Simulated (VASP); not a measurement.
Run report: AlN, geometry relaxation (part 3 of 3)

AlN (4 atoms in the cell); Kohn-Sham DFT of a periodic cell, PBE, VASP PAW PBE potentials, recommended, no spin polarisation (VASP 6.6.1); cutoff 350 eV, 12×12×6 k-mesh, Gaussian smearing of 0.02 eV. The structure derives from an entry of the Crystallography Open Database.

Geometry of the input (Å; fractional positions):
```
3.1130  0.0000  0.0000
-1.5565  2.6959  0.0000
0.0000  0.0000  4.9810
Al 0.3333  0.6667  0.0000
Al 0.6667  0.3333  0.5000
N  0.3333  0.6667  0.3800
N  0.6667  0.3333  0.8800
```

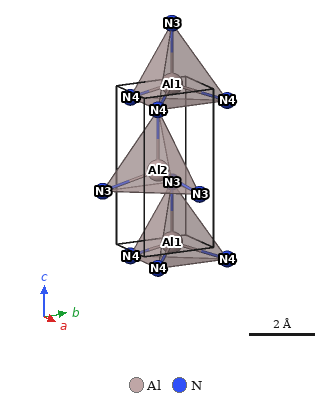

**Figure 1.** The geometry at step 4, counting from 0 (polyhedral view of the cell of the calculation, seen slightly off an axis; polyhedra are completed across the faces of the cell; atoms are numbered from 1 in the order of the input).

Parts of OUTCAR, continued
```
 -----------------------------------------------------------------------------------
    total drift:                               -0.000009      0.000005     -0.000856

  FREE ENERGIE OF THE ION-ELECTRON SYSTEM (eV)
  ---------------------------------------------------
  free  energy   TOTEN  =       -29.7573625418 eV

  energy  without entropy=      -29.7573625418  energy(sigma->0) =      -29.75736254

--------------------------------------- Ionic step        6  -------------------------------------------

 number of electron      16.0000001 magnetization

------------------------ aborting loop because EDIFF is reached ----------------------------------------

  FORCE on cell =-STRESS in cart. coord.  units (eV):
  Direction    XX          YY          ZZ          XY          YZ          ZX
  --------------------------------------------------------------------------------------
  -------------------------------------------------------------------------------------
  Total        0.0488215      0.0488215     -0.0747393      0.0000000      0.0000000      0.0000000
  in kB        1.9177482      1.9177482     -2.9358207      0.0000000      0.0000000      0.0000000
  external PRESSURE =       0.2998919 kB  Pullay stress =       0.0000000 kB

 VOLUME and BASIS-vectors are now :
 -----------------------------------------------------------------------------
  energy-cutoff  :      350.00
  volume of cell :       40.79
      direct lattice vectors                 reciprocal lattice vectors
     3.087256926  0.000000000  0.000000000     0.323912141  0.187010762 -0.000000000
    -1.543628463  2.673642924  0.000000000     0.000000000  0.374021524  0.000000000
     0.000000000  0.000000000  4.941444837    -0.000000000 -0.000000000  0.202369961

 POSITION                                       TOTAL-FORCE (eV/Angst)
 -----------------------------------------------------------------------------------
     -0.00000      1.78243      4.93565         0.000000      0.000000      0.014545
      1.54363      0.89121      2.46493         0.000000      0.000000      0.014545
     -0.00000      1.78243      1.88355        -0.000000      0.000000     -0.014545
      1.54363      0.89121      4.35427        -0.000000     -0.000000     -0.014545
 -----------------------------------------------------------------------------------
    total drift:                               -0.000009      0.000005     -0.000859

  FREE ENERGIE OF THE ION-ELECTRON SYSTEM (eV)
  ---------------------------------------------------
  free  energy   TOTEN  =       -29.7574087656 eV

  energy  without entropy=      -29.7574087656  energy(sigma->0) =      -29.75740877

--------------------------------------- Ionic step        7  -------------------------------------------

 number of electron      16.0000001 magnetization

------------------------ aborting loop because EDIFF is reached ----------------------------------------

  FORCE on cell =-STRESS in cart. coord.  units (eV):
  Direction    XX          YY          ZZ          XY          YZ          ZX
  --------------------------------------------------------------------------------------
  -------------------------------------------------------------------------------------
  Total       -0.0584190     -0.0584190      0.0583367      0.0000000      0.0000000      0.0000000
  in kB       -2.2940211     -2.2940211      2.2907884      0.0000000      0.0000000      0.0000000
  external PRESSURE =      -0.7657512 kB  Pullay stress =       0.0000000 kB

 VOLUME and BASIS-vectors are now :
 -----------------------------------------------------------------------------
  energy-cutoff  :      350.00
  volume of cell :       40.80
      direct lattice vectors                 reciprocal lattice vectors
     3.089557715  0.000000000  0.000000000     0.323670924  0.186871495 -0.000000000
    -1.544778857  2.675635466  0.000000000     0.000000000  0.373742990 -0.000000000
     0.000000000  0.000000000  4.935649251    -0.000000000 -0.000000000  0.202607590

 POSITION                                       TOTAL-FORCE (eV/Angst)
 -----------------------------------------------------------------------------------
     -0.00000      1.78376      4.92990        -0.000000     -0.000000     -0.012350
      1.54478      0.89188      2.46208        -0.000000     -0.000000     -0.012350
     -0.00000      1.78376      1.88129         0.000000      0.000000      0.012350
      1.54478      0.89188      4.34912         0.000000      0.000000      0.012350
 -----------------------------------------------------------------------------------
    total drift:                               -0.000009      0.000005     -0.000714

  FREE ENERGIE OF THE ION-ELECTRON SYSTEM (eV)
  ---------------------------------------------------
  free  energy   TOTEN  =       -29.7574098201 eV

  energy  without entropy=      -29.7574098201  energy(sigma->0) =      -29.75740982

--------------------------------------- Ionic step        8  -------------------------------------------

 number of electron      16.0000001 magnetization

------------------------ aborting loop because EDIFF is reached ----------------------------------------

  FORCE on cell =-STRESS in cart. coord.  units (eV):
  Direction    XX          YY          ZZ          XY          YZ          ZX
  --------------------------------------------------------------------------------------
  -------------------------------------------------------------------------------------
  Total       -0.0053556     -0.0053556     -0.0083546      0.0000000      0.0000000      0.0000000
  in kB       -0.2103403     -0.2103403     -0.3281217      0.0000000      0.0000000      0.0000000
  external PRESSURE =      -0.2496008 kB  Pullay stress =       0.0000000 kB

 VOLUME and BASIS-vectors are now :
 -----------------------------------------------------------------------------
  energy-cutoff  :      350.00
  volume of cell :       40.79
      direct lattice vectors                 reciprocal lattice vectors
     3.088409171  0.000000000  0.000000000     0.323791293  0.186940991 -0.000000000
    -1.544204586  2.674640798  0.000000000     0.000000000  0.373881981 -0.000000000
     0.000000000  0.000000000  4.938542381    -0.000000000 -0.000000000  0.202488897

 POSITION                                       TOTAL-FORCE (eV/Angst)
 -----------------------------------------------------------------------------------
     -0.00000      1.78309      4.93277         0.000000     -0.000000      0.001015
      1.54420      0.89155      2.46350        -0.000000      0.000000      0.001015
     -0.00000      1.78309      1.88242        -0.000000     -0.000000     -0.001015
      1.54420      0.89155      4.35169        -0.000000      0.000000     -0.001015
 -----------------------------------------------------------------------------------
    total drift:                               -0.000009      0.000005     -0.000684

  FREE ENERGIE OF THE ION-ELECTRON SYSTEM (eV)
  ---------------------------------------------------
  free  energy   TOTEN  =       -29.7574493638 eV

  energy  without entropy=      -29.7574493638  energy(sigma->0) =      -29.75744936

--------------------------------------- Ionic step        9  -------------------------------------------

 number of electron      16.0000001 magnetization

 Free energy of the ion-electron system (eV)
  ---------------------------------------------------
  ext. energy  EPLUGINS =         0.00000000
  ---------------------------------------------------
  free energy    TOTEN  =       -29.75744937 eV

  energy without entropy =      -29.75744937  energy(sigma->0) =      -29.75744937

 E-fermi :   6.5414     XC(G=0): -11.0149

 val. band max:        6.4015216300   @ k =   0.0000   0.0000   0.0000
 cond. band min:      10.7857794897   @ k =   0.0000   0.0000   0.0000
 fundamental gap:      4.3842578597
 Fermi energy:         6.5413544912

 k-point     1 :       0.0000    0.0000    0.0000
  band No.  band energies     occupation
      1      -8.9722      2.00000
      2      -6.7536      2.00000
      3       0.2978      2.00000
      4       5.5109      2.00000
      5       5.5109      2.00000
      6       6.1577      2.00000
      7       6.1577      2.00000
      8       6.4015      2.00000
      9      10.7858      0.00000
     10      13.2377      0.00000
     11      17.2916      0.00000
     12      17.7006      0.00000

 k-point     2 :       0.0833    0.0000    0.0000
  band No.  band energies     occupation
      1      -8.8814      2.00000
      2      -6.7023      2.00000
      3       0.4050      2.00000
      4       5.0892      2.00000
      5       5.3835      2.00000
      6       5.7545      2.00000
      7       6.1485      2.00000
      8       6.3658      2.00000
      9      11.2038      0.00000
     10      13.6096      0.00000
     11      16.8889      0.00000
     12      17.0781      0.00000

 k-point     3 :       0.1667    0.0000    0.0000
  band No.  band energies     occupation
      1      -8.6170      2.00000
      2      -6.5622      2.00000
      3       0.7138      2.00000
      4       4.0642      2.00000
      5       4.8724      2.00000
      6       5.1031      2.00000
      7       6.0847      2.00000
      8       6.2241      2.00000
      9      12.0603      0.00000
     10      14.2941      0.00000
     11      15.7226      0.00000
     12      16.3390      0.00000

 k-point     4 :       0.2500    0.0000    0.0000
  band No.  band energies     occupation
      1      -8.2045      2.00000
      2      -6.3759      2.00000
      3       1.2215      2.00000
      4       2.8775      2.00000
      5       3.9006      2.00000
      6       4.7857      2.00000
      7       5.9535      2.00000
      8       5.9723      2.00000
      9      12.7508      0.00000
     10      14.1198      0.00000
     11      14.6366      0.00000
     12      16.6532      0.00000

 k-point     5 :       0.3333    0.0000    0.0000
  band No.  band energies     occupation
      1      -7.6979      2.00000
      2      -6.2222      2.00000
      3       1.8162      2.00000
      4       1.8790      2.00000
      5       3.0180      2.00000
      6       4.5035      2.00000
      7       5.5111      2.00000
      8       5.8349      2.00000
      9      12.7373      0.00000
     10      13.1786      0.00000
     11      14.5509      0.00000
     12      16.9318      0.00000

 [... the levels of 18 k-points are left out ...]

 k-point    24 :       0.3333    0.0000    0.1667
  band No.  band energies     occupation
      1      -7.6132      2.00000
      2      -6.3384      2.00000
      3       1.3969      2.00000
      4       2.3894      2.00000
      5       3.0001      2.00000
      6       4.5770      2.00000
      7       5.5921      2.00000
      8       5.7267      2.00000
      9      12.3517      0.00000
     10      13.1494      0.00000
     11      15.0869      0.00000
     12      16.7761      0.00000

 [... further k-points ...]

------------------------ aborting loop because EDIFF is reached ----------------------------------------

  FORCE on cell =-STRESS in cart. coord.  units (eV):
  Direction    XX          YY          ZZ          XY          YZ          ZX
  --------------------------------------------------------------------------------------
  -------------------------------------------------------------------------------------
  Total       -0.0054208     -0.0054208     -0.0067069      0.0000000     -0.0000000     -0.0000000
  in kB       -0.2128999     -0.2128999     -0.2634104      0.0000000     -0.0000000     -0.0000000
  external PRESSURE =      -0.2297367 kB  Pullay stress =       0.0000000 kB

 VOLUME and BASIS-vectors are now :
 -----------------------------------------------------------------------------
  energy-cutoff  :      350.00
  volume of cell :       40.79
      direct lattice vectors                 reciprocal lattice vectors
     3.088432216  0.000000000  0.000000000     0.323788877  0.186939596 -0.000000000
    -1.544216108  2.674660755  0.000000000     0.000000000  0.373879191 -0.000000000
     0.000000000  0.000000000  4.938484332    -0.000000000 -0.000000000  0.202491277

 POSITION                                       TOTAL-FORCE (eV/Angst)
 -----------------------------------------------------------------------------------
     -0.00000      1.78311      4.93271         0.000000     -0.000000      0.000839
      1.54422      0.89155      2.46347         0.000000      0.000000      0.000839
     -0.00000      1.78311      1.88240        -0.000000     -0.000000     -0.000839
      1.54422      0.89155      4.35164        -0.000000      0.000000     -0.000839
 -----------------------------------------------------------------------------------
    total drift:                               -0.000009      0.000005     -0.000896

  FREE ENERGIE OF THE ION-ELECTRON SYSTEM (eV)
  ---------------------------------------------------
  free  energy   TOTEN  =       -29.7574493651 eV

  energy  without entropy=      -29.7574493651  energy(sigma->0) =      -29.75744937

 reached required accuracy - stopping structural energy minimisation
```

CONTCAR
```
AlN
   1.00000000000000
     3.0884322164083833    0.0000000000000000    0.0000000000000000
    -1.5442161082041916    2.6746607553420385    0.0000000000000000
     0.0000000000000000    0.0000000000000000    4.9384843322680174
  Al              N
     2     2
Direct
     0.3333333300000021    0.6666666699999979    0.9988313405614168
     0.6666666699999979    0.3333333300000021    0.4988313405614166
     0.3333333300000021    0.6666666699999979    0.3811686594385859
     0.6666666699999979    0.3333333300000021    0.8811686594385858

  0.00000000E+00  0.00000000E+00  0.00000000E+00
  0.00000000E+00  0.00000000E+00  0.00000000E+00
  0.00000000E+00  0.00000000E+00  0.00000000E+00
  0.00000000E+00  0.00000000E+00  0.00000000E+00
```

Trajectory as extended XYZ (Å, eV, eV/Å), 9 frames, from step=0 to step=8
```
4
Lattice="3.1130 0.0000 0.0000 -1.5565 2.6959 0.0000 0.0000 0.0000 4.9810" Properties=species:S:1:pos:R:3:forces:R:3 step=0 energy=-29.73685
Al    0.0000    1.7973    0.0000    0.0000   0.0000  -0.1309
Al    1.5565    0.8986    2.4905    0.0000   0.0000  -0.1309
N     0.0000    1.7973    1.8928    0.0000   0.0000   0.1309
N     1.5565    0.8986    4.3833    0.0000   0.0000   0.1309
4
Lattice="3.0492 0.0000 0.0000 -1.5246 2.6407 -0.0000 0.0000 0.0000 4.9054" Properties=species:S:1:pos:R:3:forces:R:3 step=1 energy=-29.72101
Al    0.0000    1.7604    4.8992    0.0000   0.0000   0.0937
Al    1.5246    0.8802    2.4465    0.0000   0.0000   0.0937
N     0.0000    1.7604    1.8703    0.0000   0.0000  -0.0937
N     1.5246    0.8802    4.3230    0.0000   0.0000  -0.0937
4
Lattice="3.0855 0.0000 0.0000 -1.5428 2.6721 -0.0000 0.0000 0.0000 4.9484" Properties=species:S:1:pos:R:3:forces:R:3 step=2 energy=-29.75707
Al    0.0000    1.7814    4.9458    0.0000   0.0000  -0.0443
Al    1.5428    0.8907    2.4716    0.0000   0.0000  -0.0443
N     0.0000    1.7814    1.8831    0.0000   0.0000   0.0443
N     1.5428    0.8907    4.3573    0.0000   0.0000   0.0443
4
Lattice="3.0850 0.0000 0.0000 -1.5425 2.6717 -0.0000 0.0000 0.0000 4.9478" Properties=species:S:1:pos:R:3:forces:R:3 step=3 energy=-29.75707
Al    0.0000    1.7811    4.9451    0.0000   0.0000  -0.0425
Al    1.5425    0.8906    2.4712    0.0000   0.0000  -0.0425
N     0.0000    1.7811    1.8829    0.0000   0.0000   0.0425
N     1.5425    0.8906    4.3568    0.0000   0.0000   0.0425
4
Lattice="3.0864 0.0000 0.0000 -1.5432 2.6729 0.0000 0.0000 0.0000 4.9439" Properties=species:S:1:pos:R:3:forces:R:3 step=4 energy=-29.75736
Al    0.0000    1.7819    4.9393    0.0000   0.0000  -0.0071
Al    1.5432    0.8910    2.4673    0.0000   0.0000  -0.0071
N     0.0000    1.7819    1.8833    0.0000   0.0000   0.0071
N     1.5432    0.8910    4.3552    0.0000   0.0000   0.0071
4
Lattice="3.0873 0.0000 0.0000 -1.5436 2.6736 0.0000 0.0000 0.0000 4.9414" Properties=species:S:1:pos:R:3:forces:R:3 step=5 energy=-29.75741
Al    0.0000    1.7824    4.9356    0.0000   0.0000   0.0145
Al    1.5436    0.8912    2.4649    0.0000   0.0000   0.0145
N     0.0000    1.7824    1.8835    0.0000   0.0000  -0.0145
N     1.5436    0.8912    4.3543    0.0000   0.0000  -0.0145
4
Lattice="3.0896 0.0000 0.0000 -1.5448 2.6756 0.0000 0.0000 0.0000 4.9356" Properties=species:S:1:pos:R:3:forces:R:3 step=6 energy=-29.75741
Al    0.0000    1.7838    4.9299    0.0000   0.0000  -0.0123
Al    1.5448    0.8919    2.4621    0.0000   0.0000  -0.0123
N     0.0000    1.7838    1.8813    0.0000   0.0000   0.0123
N     1.5448    0.8919    4.3491    0.0000   0.0000   0.0123
4
Lattice="3.0884 0.0000 0.0000 -1.5442 2.6746 0.0000 0.0000 0.0000 4.9385" Properties=species:S:1:pos:R:3:forces:R:3 step=7 energy=-29.75745
Al    0.0000    1.7831    4.9328    0.0000   0.0000   0.0010
Al    1.5442    0.8915    2.4635    0.0000   0.0000   0.0010
N     0.0000    1.7831    1.8824    0.0000   0.0000  -0.0010
N     1.5442    0.8915    4.3517    0.0000   0.0000  -0.0010
4
Lattice="3.0884 0.0000 0.0000 -1.5442 2.6747 0.0000 0.0000 0.0000 4.9385" Properties=species:S:1:pos:R:3:forces:R:3 step=8 energy=-29.75745
Al    0.0000    1.7831    4.9327    0.0000   0.0000   0.0008
Al    1.5442    0.8916    2.4635    0.0000   0.0000   0.0008
N     0.0000    1.7831    1.8824    0.0000   0.0000  -0.0008
N     1.5442    0.8916    4.3516    0.0000   0.0000  -0.0008
```

Key numbers

```tsv
quantity	value
outcome	converged
space group (tolerance 0.01 Å)	P6₃mc (186)
electrons treated	16
free energy	−29.7574 eV
Fermi energy	6.541 eV
gap on the k-point mesh	4.38 eV
pressure	−0.02 GPa
final volume	40.79 Å³
largest force (length of the vector) at the end	0.001 eV/Å
final cell	a = 3.088 Å, b = 3.088 Å, c = 4.938 Å, α = 90.00°, β = 90.00°, γ = 120.00°
hardware	1 thread of Intel Xeon (Sapphire Rapids), 64 GiB of memory available, shared host
wall time	54 s
peak memory	0.14 GiB
```

A second look at the settings:

There is a fault in the input of the VASP run above. ENCUT = 350 eV lies below the default cutoff (ENMAX) of the N potential. An incomplete basis shows most in the stress, where it acts as a false pressure (Pulay stress), and so also in a relaxed cell. The usual choice for stresses is about 1.3 times the largest ENMAX.

The run was repeated with this line in the INCAR, and nothing else changed:

```
ENCUT = 520
```

|  | first run | second run |
| --- | --- | --- |
| relaxed volume per atom (Å³) | 10.20 | 10.63 |
| relaxed length of the first cell vector (Å) | 3.088 | 3.129 |
| relaxed length of the third cell vector (Å) | 4.938 | 5.016 |
| gap on the k mesh (eV) | 4.38 | 4.06 |

With the change the relaxed volume per atom grows by 0.43 Å³ (4.2 %) and the gap falls by 0.32 eV. As far as this setting goes, the second run's values are the better ones. The other settings and the input cell are as before, and weren't tested.

Both runs used VASP 6.6.1, the later one in a build with local bug fixes that don't change this comparison. The second took 67 s on one core of an Intel Xeon 6975P-C, on a shared host.

The run was started with:

```sh
cat potpaw_PBE.64/Al/POTCAR potpaw_PBE.64/N/POTCAR > POTCAR
mpirun -np 1 vasp_std > vasp.out
```
